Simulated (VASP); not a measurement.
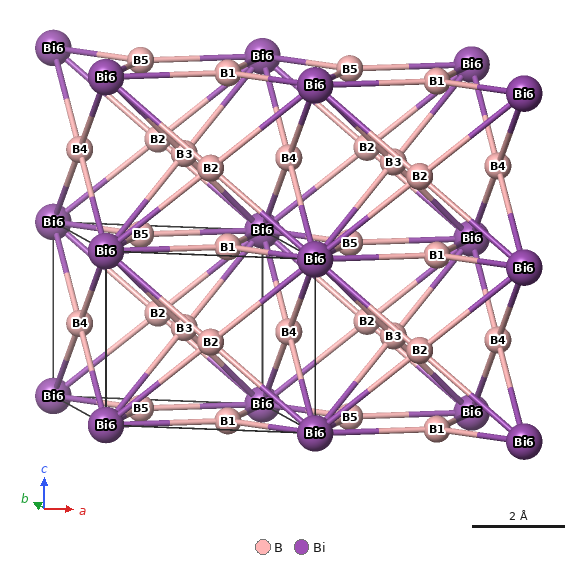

Starting structure of a crystal of BiB₅ (a generated structure, set up in P6/mmm). A ball-and-stick model of the cell of the calculation, repeated 2 × 1 × 2 with one cell outlined, seen slightly off an axis.

The run lets cell and atoms move.

Computed with Kohn-Sham DFT of a periodic cell, PBE, VASP PAW PBE potentials, recommended (VASP).

Input file:
```
SYSTEM = BiB5
  PREC = Accurate
  ENCUT = 600
  EDIFF = 1E-6
  ISMEAR = 0
  SIGMA = 0.1
  LREAL = .FALSE.
  LASPH = .TRUE.
  NELM = 80
  ALGO = Fast
  ISIF = 3
  LWAVE = .FALSE.
  LCHARG = .FALSE.
  GGA = PE
  IBRION = 2
  NSW = 90
  EDIFFG = -0.04
```

Run as
```bash
cat potpaw_PBE.64/B/POTCAR potpaw_PBE.64/Bi_d/POTCAR > POTCAR
mpirun -np 1 vasp_std > vasp.out
```

The structure:
```
B Bi
1.0
     4.73925    0.00000    0.00000
    -2.36962    4.10431    0.00000
     0.00000    0.00000    3.82757
B Bi
5 1
Direct
  0.66667 0.33333 0.00000
  0.50000 0.00000 0.50000
  0.50000 0.50000 0.50000
  0.00000 0.50000 0.50000
  0.33333 0.66667 0.00000
  0.00000 0.00000 0.00000
```

Question: Predict the outcome.

Answer: The atoms keep their places relative to the cell (all moves are under 0.005 Å). Cell: a = b 4.739 → 4.771 Å (+0.7 %), c 3.828 → 2.989 Å (−21.9 %). Volume −20.9 %. Some distances before and after: Bi6–Bi6 3.828 → 2.989 Å, B1–B2 2.353 → 2.032 Å, B2–Bi6 3.046 → 2.815 Å, B1–Bi6 2.736 → 2.754 Å. The space group stays P6/mmm (No. 191). Over 9 geometry steps the energy falls by 500 meV per atom. All forces vanish by symmetry, so only the cell relaxes. The pressure goes from −18.64 to 0.15 GPa. The volume changes by over a tenth within one run on a fixed set of plane waves, so the end point should be relaxed again from the new cell. It ran on 1 thread of Intel(R) Xeon(R) Platinum 8488C (Sapphire Rapids), with other jobs on the host.

Step by step:

```
step  E − E(0), meV/atom  pressure, GPa  volume, Å³/atom
   0                0.00         -18.64           12.409
   1             -292.80          -0.92            9.966
   2             -323.11           9.91            9.297
   3             -416.24          23.98            8.811
   4             -452.78          18.06            8.957
   5             -494.35          -2.53           10.029
   6             -497.63           1.14            9.780
   7             -497.62           1.42            9.763
   8             -499.45          -0.09            9.835
   9             -499.61           0.15            9.820
```

The end point in the same view:

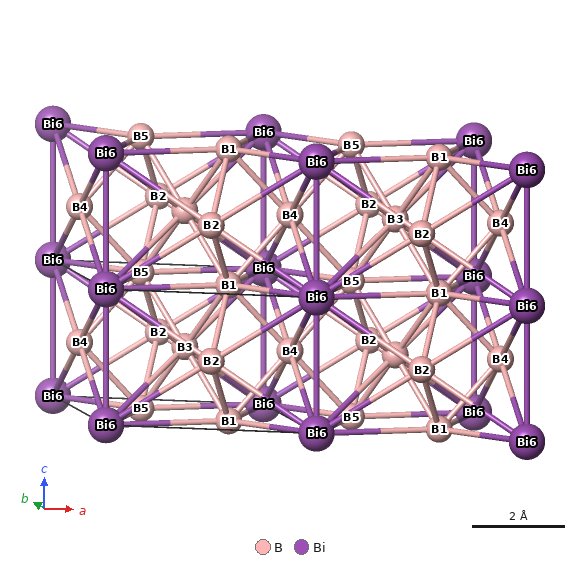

The PBE cell relaxation behind this (6 atoms in its input) took 4.2 min on one MPI rank of Intel Xeon Platinum 8488C (Sapphire Rapids). The machine was shared with other jobs, which can slow a run.

Checking the settings:

The output of the VASP run above holds a warning:

```
Your highest band is occupied at some k-points! Unless you are
performing a calculation for an insulator or semiconductor, without
unoccupied bands, you have included TOO FEW BANDS!! Please increase
the parameter NBANDS in file INCAR to ensure that the highest band
is unoccupied at all k-points. It is always recommended to include
a few unoccupied bands to accelerate the convergence of
molecular-dynamics runs (even for insulators or semiconductors),
since the presence of unoccupied bands improves wavefunction
prediction and helps to suppress 'band-crossings'.
```

With 19 bands the highest one wasn't always empty. A run without an empty band can't tell whether further states should be occupied, and if they should, its results are off.

So the calculation was run again with this line in the INCAR, all else as before:

```
NBANDS = 27
```

The warning no longer appears.

|  | first run | second run |
| --- | --- | --- |
| relaxed volume per atom (Å³) | 9.82 | 9.84 |
| relaxed length of the first cell vector (Å) | 4.771 | 4.774 |
| relaxed length of the third cell vector (Å) | 2.989 | 2.990 |

Here the values hardly move, which could only be known by checking.

Both runs used VASP 6.6.1, the later one in a build with local bug fixes. The second took 294 s on one core of an Intel Xeon Platinum 8259CL, on a shared host.
